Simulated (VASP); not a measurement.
# A VASP study of Al2O3 (Corundum) (LDA): structure first, properties next, part 9 of 9

Aim: relax Al2O3 (Corundum) with LDA, compute its properties on that cell and hold them against experiment. The start is a cell from a database of measured crystal structures.

VASP 6.6.1, plane waves and PAW; the level of theory is named at each step.

So far, least gap on mesh and path (eV): step 5 (bands along the symmetry lines (LDA)) 6.40; step 12 (band structure (TB-mBJ)) 8.17.

### Step 13. Bands along the symmetry lines (LDA), changed input

This step: LDA; plane waves and PAW (Al, O) (VASP 6.6.1).

Levels along the symmetry lines show where the bands peak and cross; KPOINTS_OPT computes them in the converged potential. Some settings are moved from the usual, to see what they do.

INCAR

```
SYSTEM = Al2O3
PREC = Accurate
ENCUT = 520
EDIFF = 1E-06
NELM = 100
ISMEAR = 0
SIGMA = 0.05
LREAL = .FALSE.
ALGO = Normal
GGA = CA
NBANDS = 48
LORBIT = 11
LWAVE = .FALSE.
LCHARG = .FALSE.
KPAR = 8
ISYM = 1
```

POSCAR

```
Al2O3
1.0
    2.3670620062      1.3666238864      4.3008486415
   -2.3670620062      1.3666238864      4.3008486415
    0.0000000000     -2.7332477729      4.3008486415
Al O
4 6
Direct
    0.3519681835      0.3519681835      0.3519681835
    0.1480318165      0.1480318165      0.1480318165
    0.6480318165      0.6480318165      0.6480318165
    0.8519681835      0.8519681835      0.8519681835
    0.5557658886      0.9442341114      0.2500000000
    0.2500000000      0.5557658886      0.9442341114
    0.9442341114      0.2500000000      0.5557658886
    0.4442341114      0.0557658886      0.7500000000
    0.7500000000      0.4442341114      0.0557658886
    0.0557658886      0.7500000000      0.4442341114
```

KPOINTS

```
Automatic mesh
0
Gamma
6 6 6
0 0 0
```

KPOINTS_OPT

```
Line mode
12
Line-mode
Reciprocal
  0.00000000   0.00000000   0.00000000 GAMMA
  0.50000000   0.00000000   0.00000000 L

  0.50000000   0.00000000   0.00000000 L
  0.50000000   0.23397959  -0.23397959 B1

  0.76602041   0.50000000   0.23397959 B
  0.50000000   0.50000000   0.50000000 Z

  0.50000000   0.50000000   0.50000000 Z
  0.00000000   0.00000000   0.00000000 GAMMA

  0.00000000   0.00000000   0.00000000 GAMMA
  0.36698979   0.00000000  -0.36698979 X

  0.63301021   0.36698979   0.00000000 Q
  0.50000000   0.50000000   0.00000000 F

  0.50000000   0.50000000   0.00000000 F
  0.63301021   0.63301021   0.23397959 P1

  0.63301021   0.63301021   0.23397959 P1
  0.50000000   0.50000000   0.50000000 Z

  0.50000000   0.00000000   0.00000000 L
  0.76602041   0.36698979   0.36698979 P
```

The projector-augmented-wave data sets are Al and O (LDA family, release 64).

Started as:

```bash
mpirun -np 8 vasp_std
```

What it wrote:

```text
[... set-up lines as in an earlier step ...]
 entering main loop
       N       E                     dE             d eps       ncg     rms          rms(c)
[... 6 cycles as in an earlier step ...]
DAV:   7    -0.831951917112E+02    0.11351E+00   -0.60592E-01  3512   0.345E+00    0.326E+00
DAV:   8    -0.831095883408E+02    0.85603E-01   -0.66050E-02  3472   0.152E+00    0.684E-01
[... 1 cycle as in an earlier step ...]
DAV:  10    -0.831046033729E+02   -0.10897E-03   -0.38859E-04  3416   0.888E-02    0.619E-02
[... 1 cycle as in an earlier step ...]
DAV:  12    -0.831045884325E+02    0.27879E-06   -0.27120E-06  3472   0.906E-03
   1 F= -.83104588E+02 E0= -.83104588E+02  d E =-.729929E-14
 Start KPOINTS_OPT (optional k-point list driver)
k-point batch [1-32\108]
       N       E                     dE             ncg
DAV:   1     0.759049821200E+04   -0.26666E+05     3072
DAV:   2    -0.164266474400E+03   -0.77548E+04     3688
DAV:   3    -0.492804078714E+03   -0.32854E+03     3816
DAV:   4    -0.494824028372E+03   -0.20199E+01     3528
DAV:   5    -0.494844757203E+03   -0.20729E-01     3664
DAV:   6    -0.494845119074E+03   -0.36187E-03     3584
DAV:   7    -0.494845126381E+03   -0.73074E-05     3264
DAV:   8    -0.494845126710E+03   -0.32889E-06     2696
[...]
k-point batch [97-108\108]
       N       E                     dE             ncg
DAV:   1     0.292719718474E+05   -0.12929E+05     1152
DAV:   2     0.263400026730E+05   -0.29320E+04     1400
DAV:   3     0.262163339873E+05   -0.12367E+03     1400
DAV:   4     0.262155771141E+05   -0.75687E+00     1320
DAV:   5     0.262155693508E+05   -0.77633E-02     1376
DAV:   6     0.262155692151E+05   -0.13562E-03     1344
DAV:   7     0.262155692124E+05   -0.27204E-05     1240
DAV:   8     0.262155692123E+05   -0.11958E-06      960
```

Wall time 28 s (8 MPI ranks of Intel Xeon 6975P-C (Granite Rapids), shared host); peak memory 2.6 GiB.

Parts of OUTCAR (step 13):

```text
   NELECT =      48.0000    total number of electrons

 E-fermi :   6.2752

  Total        0.0444920      0.0444920      0.0243062      0.0000000     -0.0000000      0.0000000
  in kB        0.8539422      0.8539422      0.4665131      0.0000000     -0.0000000      0.0000000
  external PRESSURE =       0.7247992 kB  Pullay stress =       0.0000000 kB

 POSITION                                       TOTAL-FORCE (eV/Angst)
 -----------------------------------------------------------------------------------
      0.00000     -0.00000      4.54129         0.000000     -0.000000      0.006476
      0.00000     -0.00000      1.90999         0.000000      0.000000     -0.006476
      0.00000     -0.00000      8.36126         0.000000      0.000000     -0.006476
      0.00000     -0.00000     10.99256         0.000000     -0.000000      0.006476
     -0.91953      1.36662      7.52649         0.000394      0.000000      0.000000
     -0.72377     -1.47965      7.52649        -0.000197      0.000341     -0.000000
      1.64330      0.11302      7.52649        -0.000197     -0.000341     -0.000000
      0.91953     -1.36662      5.37606        -0.000394      0.000000      0.000000
      0.72377      1.47965      5.37606         0.000197     -0.000341     -0.000000
     -1.64330     -0.11302      5.37606         0.000197      0.000341     -0.000000
 -----------------------------------------------------------------------------------
    total drift:                                0.000000      0.000000     -0.000000

[... 19 parts as in an earlier step ...]

[... 1 further part left out ...]
```

This step gave:

| Item | Value |
| --- | --- |
| SCF cycles | 12 |
| Fermi energy | 6.275 eV |
| pressure | 0.07248 GPa |
| least gap on mesh and path | 6.404 eV |
| least direct gap on mesh and path | 6.404 eV |

Electronic bands along the path, in eV, zero at the valence-band top; v1 is the highest filled band, c1 the lowest empty one:

| point | v4 | v3 | v2 | v1 | c1 | c2 | c3 | c4 |
| --- | --- | --- | --- | --- | --- | --- | --- | --- |
| Γ | -0.52 | -0.04 | -0.04 | 0.00 | 6.40 | 9.07 | 10.76 | 11.52 |
| L | -0.94 | -0.94 | -0.28 | -0.28 | 9.45 | 9.45 | 9.72 | 9.72 |
| B1 | -0.88 | -0.88 | -0.52 | -0.52 | 9.70 | 9.70 | 10.12 | 10.12 |
| jump to B | -0.88 | -0.88 | -0.52 | -0.52 | 9.70 | 9.70 | 10.12 | 10.12 |
| Z | -0.39 | -0.39 | -0.39 | -0.39 | 8.73 | 8.73 | 10.99 | 10.99 |
| Γ | -0.52 | -0.04 | -0.04 | 0.00 | 6.40 | 9.07 | 10.76 | 11.52 |
| X | -0.92 | -0.89 | -0.59 | -0.29 | 9.52 | 9.57 | 9.70 | 10.08 |
| jump to Q | -0.92 | -0.89 | -0.59 | -0.29 | 9.52 | 9.57 | 9.70 | 10.08 |
| F | -1.05 | -0.94 | -0.77 | -0.26 | 9.44 | 9.82 | 9.94 | 10.45 |
| P1 | -1.06 | -0.89 | -0.77 | -0.48 | 9.71 | 9.78 | 10.21 | 10.45 |
| Z | -0.39 | -0.39 | -0.39 | -0.39 | 8.73 | 8.73 | 10.99 | 10.99 |
| jump to L | -0.94 | -0.94 | -0.28 | -0.28 | 9.45 | 9.45 | 9.72 | 9.72 |
| P | -1.06 | -0.89 | -0.77 | -0.48 | 9.71 | 9.78 | 10.21 | 10.45 |

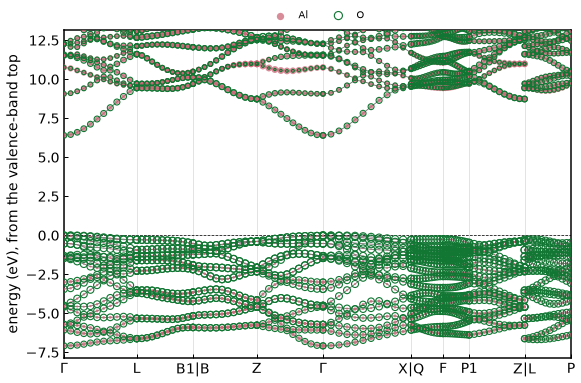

Electronic bands along the path; dots are coloured as in the legend, and their area grows with the weight.

Against the sound run “Bands along the symmetry lines (LDA)”, the energy at zero smearing moves by +0.0 meV an atom, the pressure by -0.00 GPa and the gap by +0.00 eV.

### Step 14. Summary of results

* relaxed volume: 8.348 Å³/atom
* relaxed conventional cell a, b, c: 4.734, 4.734, 12.903 Å; angles 90.0, 90.0, 120.0°
* space group after relaxing, within 0.02 Å: R-3c (No. 167)
* band gap: 6.40 eV, direct
* gap among the points of the DOS mesh alone, an upper bound: 6.40 eV
* highest zone-centre mode: 755 cm⁻¹
* bulk modulus (Hill): 257 GPa
* shear modulus (Hill): 164 GPa
* Debye temperature from the elastic constants: 1033 K
* static dielectric constant from modes and Born charges, mean: 9.73
* electronic dielectric constant, mean: 3.22
* strongest peak of ε2, mean over directions: 11.3 eV
* ε1 at zero frequency, no local fields, mean: 3.32
* shallowest level of the frozen cores: Al1 2p, 61.6 eV deep
* band gap (TB-mBJ): 8.17 eV, direct

**Reading.** With LDA, Al2O3 (Corundum) relaxes to 8.348 Å³/atom in space group R-3c (held by the symmetry of the run) and has a direct gap of 6.40 eV. Against the listed cell the volume lies -1.8 % (a -0.6 %, c -0.7 %). Dielectric tensor and Born charges (LDA): The principal values of the electronic dielectric tensor with local fields are 3.19, 3.23 and 3.23. Dielectric tensor and Born charges (LDA): Mean Born effective charge: Al1 2.93, O5 -1.96 e. Band structure (TB-mBJ): On this path the gap is direct, 8.17 eV, with the valence top at Γ and the conduction bottom at Γ. Bands along the symmetry lines (LDA), changed input: On this path the gap is direct, 6.40 eV, with the valence top at Γ and the conduction bottom at Γ. The other levels ran on the cell relaxed with LDA, and without spin-orbit coupling unless named. Semilocal functionals usually underestimate gaps. Modes at Γ alone can't show that the crystal is stable at other wave vectors, and the LO-TO splitting is not included. No search among competing phases was made, and a listed structure need not be the one stable at ambient conditions. All values are for a static lattice at zero temperature.

Comparison with the measured values:

| quantity | measured | LDA | TB-mBJ |
| --- | --- | --- | --- |
| lattice constant a (Å) | 4.7594 | 4.734 (-0.5 %) | - |
| lattice constant c (Å) | 12.9921 | 12.903 (-0.7 %) | - |
| band gap (least gap) (eV) | 8.7 | 6.40 (-2.30 eV) | 8.17 (-0.53 eV) |
| Raman mode, A1g (cm⁻¹) | 416.7 | 420 (+0.9 %) | - |
| infrared mode, Eu(1) TO, planar mode (cm⁻¹) | 385 | 390 (+1.4 %) | - |
| infrared mode, Eu(2) TO, planar mode (cm⁻¹) | 440 | 441 (+0.2 %) | - |
| infrared mode, Eu(3) TO, planar mode (cm⁻¹) | 570 | 580 (+1.8 %) | - |
| infrared mode, Eu(4) TO, planar mode (cm⁻¹) | 633 | 635 (+0.3 %) | - |

Measured values from pmc:8509643 (2021), pmc:5906618 (2018), pmc:9693301 (2022) and arxiv:1905.08660 (2019).

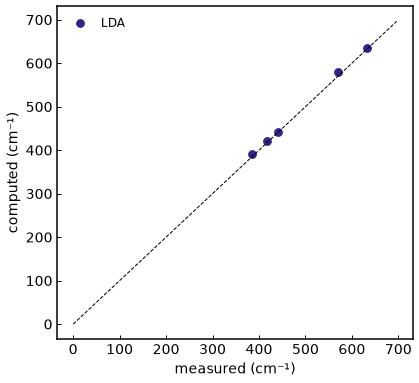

Computed against measured frequencies; the dashed line marks agreement.

How well it matches: Measured modes were matched to the nearest mode of that symmetry; at LDA, 5 of them have a partner, and the computed frequencies miss them by 0.9 % on average (mean signed +0.9 %), which is good agreement. 2 further measured lines are left out: they lack a usable label, or no computed mode of their label or degeneracy could be paired (by label, or within 15 % without labels). The lattice constant a is off by -0.5 %: good agreement. The lattice constant c is off by -0.7 %: good agreement. For the band gap, of the levels listed nearest comes TB-mBJ (-0.53 eV, good agreement) and farthest LDA (-2.30 eV, a clear miss). An optical gap can lie under the band gap by the exciton's binding. Zero-point and thermal motion shift the measured gap. The grades are ours: good and fair within 0.7 and 1.5 % for the lattice constant a, 0.8 and 2 % for the lattice constant c, 3 and 7 % for the Raman mode and 3 and 7 % for the infrared mode. Zero-point motion and thermal expansion are not in the computed lattice constants, Raman mode and infrared mode.

[Lines on the potential files, build, host, timing and source positions are cut from VASP's logs without a mark.]

[Logs are printed without paths, hosts, clocks, repeated set-up lines and the standing remarks that a program may print on its own settings, such as how far it seeks lower states.]

[Hosts, paths, dates, database ids (printed as entryN), source tags and the programs' standing remarks are cut or masked in the printed files.]

[A measured line is paired with the nearest computed mode of its activity, which favours agreement.]
